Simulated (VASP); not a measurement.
# Fe₂P₂O₇: which moments are parallel?

Fe₂P₂O₇ (space group P1̄, No. 2). Collinear spins, LDA+U in VASP. Arrows show the moments; their direction in space is only a way to draw them. Other atoms are drawn small. Thin lines mark a cell that repeats in the calculation.

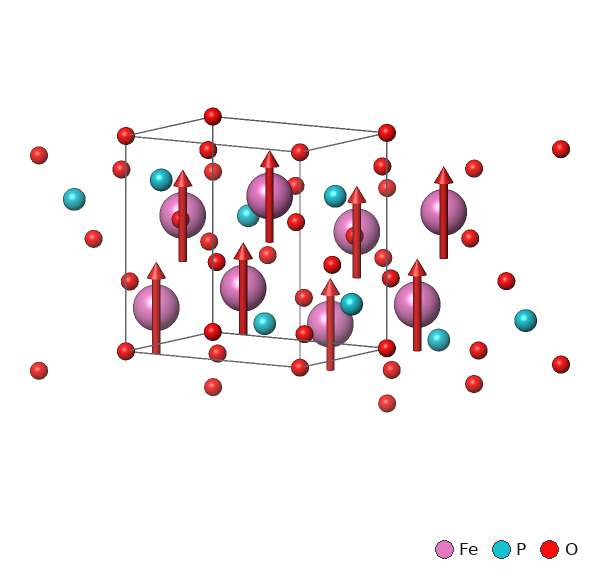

The Fe atoms carry 3.64 μB each, as VASP attributes them to the atoms. All Fe moments point the same way: the order is ferromagnetic. One run doesn't tell whether another order has a lower energy.

Cost of the run (VASP, cell relaxation, LDA+U, spin-polarised, Fe2P2O7, 11 atoms, k-mesh 4×4×3, cutoff 480 eV): 3 min of wall time on 2 MPI ranks of Intel Xeon Platinum 8259CL at 2.50GHz (Skylake/Cascade Lake), shared host.

Unfinished runs aren't counted, among them the first leg of a relaxation that had to be continued: 18 min for Fe2P2O7.
